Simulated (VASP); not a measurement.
# Run report: Pd, single-point calculation (part 2 of 2)

The same run, continued: Pd (interface cell, 5 atoms in the cell); Kohn-Sham DFT of a periodic cell, PBE, VASP PAW PBE potentials, recommended, no spin polarisation (VASP 6.6.1); cutoff 230 eV, 20×20×7 k-mesh, methfessel-paxton of 0.1 eV. 

Geometry of the input (Å; fractional positions):
```
2.7270  0.0000  0.0000
-1.3635  2.3617  0.0000
0.0000  0.0000  11.1099
Pd 0.0000  0.0000  0.0005
Pd 0.3333  0.6667  0.2007
Pd 0.6667  0.3333  0.4000
Pd 0.0000  0.0000  0.5993
Pd 0.3333  0.6667  0.7995
```

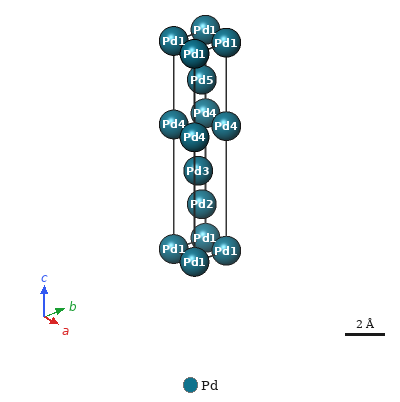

*The structure as given in the input (spheres-only view of the cell of the calculation, seen slightly off an axis; atoms are numbered from 1 in the order of the input).*

Parts of OUTCAR, continued:
```
 Free energy of the ion-electron system (eV)
  ---------------------------------------------------
  ext. energy  EPLUGINS =         0.00000000
  ---------------------------------------------------
  free energy    TOTEN  =       -25.62550786 eV

  energy without entropy =      -25.62326245  energy(sigma->0) =      -25.62475939

 E-fermi :  10.2814     XC(G=0): -13.3687

 val. band max:       10.2812083060   @ k =  -0.1000   0.4000   0.1429
 cond. band min:      10.2820711094   @ k =   0.3000   0.1500   0.0000
 fundamental gap:      0.0008628035
 Fermi energy:        10.2813922468

 k-point     1 :       0.0000    0.0000    0.0000
  band No.  band energies     occupation
      1       2.9329      2.00000
      2       4.2182      2.00000
      3       4.2229      2.00000
      4       4.8210      2.00000
      5       4.8378      2.00000
      6       7.0790      2.00000
      7       7.1016      2.00000
      8       7.2760      2.00000
      9       7.2760      2.00000
     10       7.3262      2.00000
     11       7.3686      2.00000
     12       7.3686      2.00000
     13       7.4127      2.00000
     14       7.4127      2.00000
     15       7.5483      2.00000
     16       7.5483      2.00000
     17       7.6503      2.00000
     18       7.6503      2.00000
     19       8.7527      2.00000
     20       8.7527      2.00000
     21       9.0624      2.00000
     22       9.0624      2.00000
     23       9.1385      2.00000
     24       9.1385      2.00000
     25       9.8889      2.00000
     26       9.8970      2.00000
     27       9.8970      2.00000
     28       9.9139      2.00000
     29      10.0922      2.02232
     30      10.0922      2.02232

 k-point     2 :       0.0500    0.0000    0.0000
  band No.  band energies     occupation
      1       3.0162      2.00000
      2       4.2943      2.00000
      3       4.2990      2.00000
      4       4.8863      2.00000
      5       4.9016      2.00000
      6       6.9916      2.00000
      7       7.0211      2.00000
      8       7.2217      2.00000
      9       7.2510      2.00000
     10       7.3181      2.00000
     11       7.4147      2.00000
     12       7.4233      2.00000
     13       7.4376      2.00000
     14       7.4491      2.00000
     15       7.5744      2.00000
     16       7.5992      2.00000
     17       7.6189      2.00000
     18       7.7019      2.00000
     19       8.7124      2.00000
     20       8.7339      2.00000
     21       8.9414      2.00000
     22       8.9515      2.00000
     23       9.2122      2.00000
     24       9.2365      2.00000
     25       9.2600      2.00000
     26       9.3237      2.00000
     27       9.9031      2.00000
     28      10.1048      2.03153
     29      10.6659     -0.00000
     30      10.7765     -0.00000

 k-point     3 :       0.1000    0.0000    0.0000
  band No.  band energies     occupation
      1       3.2599      2.00000
      2       4.5072      2.00000
      3       4.5154      2.00000
      4       5.0667      2.00000
      5       5.0854      2.00000
      6       6.7898      2.00000
      7       6.8608      2.00000
      8       7.0854      2.00000
      9       7.1306      2.00000
     10       7.3992      2.00000
     11       7.4577      2.00000
     12       7.4992      2.00000
     13       7.5374      2.00000
     14       7.5552      2.00000
     15       7.5854      2.00000
     16       7.6095      2.00000
     17       7.7584      2.00000
     18       7.8533      2.00000
     19       8.3662      2.00000
     20       8.6422      2.00000
     21       8.6732      2.00000
     22       8.7225      2.00000
     23       8.8283      2.00000
     24       9.0779      2.00000
     25       9.3366      2.00000
     26       9.4570      2.00000
     27       9.8903      2.00000
     28      10.1382      2.06106
     29      11.4513     -0.00000
     30      11.5969     -0.00000

 k-point     4 :       0.1500    0.0000    0.0000
  band No.  band energies     occupation
      1       3.6437      2.00000
      2       4.8058      2.00000
      3       4.8267      2.00000
      4       5.2983      2.00000
      5       5.3695      2.00000
      6       6.5521      2.00000
      7       6.7114      2.00000
      8       6.8778      2.00000
      9       6.9804      2.00000
     10       7.2647      2.00000
     11       7.3856      2.00000
     12       7.5365      2.00000
     13       7.6075      2.00000
     14       7.6826      2.00000
     15       7.7343      2.00000
     16       7.8062      2.00000
     17       7.9630      2.00000
     18       7.9959      2.00000
     19       8.0786      2.00000
     20       8.1399      2.00000
     21       8.5677      2.00000
     22       8.5815      2.00000
     23       8.7937      2.00000
     24       9.1321      2.00000
     25       9.4139      2.00000
     26       9.6791      2.00000
     27       9.8530      2.00000
     28      10.1854      2.04097
     29      12.2291     -0.00000
     30      12.4224      0.00000

 k-point     5 :       0.2000    0.0000    0.0000
  band No.  band energies     occupation
      1       4.1244      2.00000
      2       5.0848      2.00000
      3       5.1147      2.00000
      4       5.4817      2.00000
      5       5.6833      2.00000
      6       6.3241      2.00000
      7       6.5848      2.00000
      8       6.6979      2.00000
      9       6.8614      2.00000
     10       7.0105      2.00000
     11       7.3093      2.00000
     12       7.4149      2.00000
     13       7.6778      2.00000
     14       7.7549      2.00000
     15       7.8218      2.00000
     16       7.9679      2.00000
     17       7.9729      2.00000
     18       8.0817      2.00000
     19       8.2295      2.00000
     20       8.3762      2.00000
     21       8.5509      2.00000
     22       8.5869      2.00000
     23       8.8912      2.00000
     24       9.2583      2.00000
     25       9.4919      2.00000
     26       9.8190      2.00000
     27       9.9257      2.00001
     28      10.2415      1.61897
     29      12.9944      0.00000
     30      13.2309      0.00000

 [... the levels of 18 k-points are left out ...]

 k-point    24 :       0.2500    0.1000    0.0000
  band No.  band energies     occupation
      1       5.1624      2.00000
      2       5.3263      2.00000
      3       5.4069      2.00000
      4       5.5432      2.00000
      5       5.8058      2.00000
      6       6.0628      2.00000
      7       6.1296      2.00000
      8       6.3858      2.00000
      9       6.7063      2.00000
     10       6.9799      2.00000
     11       7.1468      2.00000
     12       7.5145      2.00000
     13       7.5505      2.00000
     14       7.7350      2.00000
     15       7.7536      2.00000
     16       8.0669      2.00000
     17       8.2182      2.00000
     18       8.6238      2.00000
     19       8.7918      2.00000
     20       8.9657      2.00000
     21       9.4617      2.00000
     22       9.6519      2.00000
     23       9.7072      2.00000
     24       9.8878      2.00000
     25      10.0911      2.02163
     26      10.1898      2.02812
     27      10.4737     -0.02036
     28      10.7040     -0.00000
     29      14.7107      0.00000
     30      14.9865      0.00000

 [... further k-points ...]

------------------------ aborting loop because EDIFF is reached ----------------------------------------

  FORCE on cell =-STRESS in cart. coord.  units (eV):
  Direction    XX          YY          ZZ          XY          YZ          ZX
  --------------------------------------------------------------------------------------
  -------------------------------------------------------------------------------------
  Total       -0.8110307     -0.8110308     -0.1922918      0.0000000     -0.0000000      0.0000000
  in kB      -18.1605323    -18.1605331     -4.3057821      0.0000004     -0.0000000      0.0000000
  external PRESSURE =     -13.5422825 kB  Pullay stress =       0.0000000 kB

 VOLUME and BASIS-vectors are now :
 -----------------------------------------------------------------------------
  energy-cutoff  :      230.00
  volume of cell :       71.55
      direct lattice vectors                 reciprocal lattice vectors
     2.727028000  0.000000000  0.000000000     0.366699572  0.211714099  0.000000000
    -1.363514050  2.361675580  0.000000000     0.000000000  0.423428183  0.000000000
     0.000000000  0.000000000 11.109882864     0.000000000  0.000000000  0.090009950

 POSITION                                       TOTAL-FORCE (eV/Angst)
 -----------------------------------------------------------------------------------
      0.00000      0.00000      0.00554        -0.000000      0.000000     -0.001061
     -0.00000      1.57445      2.23005        -0.000000      0.000000      0.006396
      1.36352      0.78722      4.44395        -0.000000      0.000000      0.000000
      0.00000      0.00000      6.65786         0.000000      0.000000     -0.006396
     -0.00000      1.57445      8.88237         0.000000     -0.000000      0.001061
 -----------------------------------------------------------------------------------
    total drift:                                0.000270     -0.000156      0.000009

  FREE ENERGIE OF THE ION-ELECTRON SYSTEM (eV)
  ---------------------------------------------------
  free  energy   TOTEN  =       -25.6255078572 eV

  energy  without entropy=      -25.6232624456  energy(sigma->0) =      -25.62475939
```

CONTCAR:
```
Pd
   1.00000000000000
     2.7270279999999998    0.0000000000000000    0.0000000000000000
    -1.3635140500000000    2.3616755800000000    0.0000000000000000
     0.0000000000000000    0.0000000000000000   11.1098828635999993
  Pd
     5
Direct
     0.0000000000000000    0.0000000000000000    0.0004984807933397
     0.3333330000000032    0.6666669999999968    0.2007266880506720
     0.6666669999999968    0.3333330000000032    0.3999999600000024
     0.0000000000000000    0.0000000000000000    0.5992732419493265
     0.3333330000000032    0.6666669999999968    0.7995014492066588

  0.00000000E+00  0.00000000E+00  0.00000000E+00
  0.00000000E+00  0.00000000E+00  0.00000000E+00
  0.00000000E+00  0.00000000E+00  0.00000000E+00
  0.00000000E+00  0.00000000E+00  0.00000000E+00
  0.00000000E+00  0.00000000E+00  0.00000000E+00
```

Summary:

- outcome: converged
- electrons treated: 50
- free energy: −25.6255 eV
- Fermi energy: 10.281 eV
- gap on the k-point mesh: none (metallic)
- largest force (length of the vector): 0.006 eV/Å
- wall time: 38 s (CPU time 76 s)
- peak memory: 0.22 GiB

Hardware: 2 MPI ranks of Intel Xeon 6975P-C (Granite Rapids). The host was shared with other jobs.

A closer look at the VASP input:

A setting needs another look in the VASP run above. ENCUT = 230 eV lies below the default cutoff (ENMAX) of the Pd potential. An incomplete basis shows most in the stress, where it acts as a false pressure (Pulay stress), and so also in a relaxed cell. The usual choice for stresses is about 1.3 times the largest ENMAX.

The run was repeated with this line in the INCAR, all else as before:

```
ENCUT = 330
```

|  | first run | second run |
| --- | --- | --- |
| pressure (GPa) | -1.35 | 12.78 |
| largest force on an atom (eV/Å) | 0.006 | 0.023 |

With the change the pressure rises by 14.13 GPa. As far as this setting goes, the second run's values are the better ones. The other settings and the input cell are as before, and weren't tested.

Both runs used VASP 6.6.1, the later one in a build with local bug fixes that don't change this comparison. The second took 123 s on one core of an Intel Xeon 6975P-C, on a shared host.

Launch command:

```sh
cat potpaw_PBE.64/Pd/POTCAR > POTCAR
mpirun -np 2 vasp_std > vasp.out
```
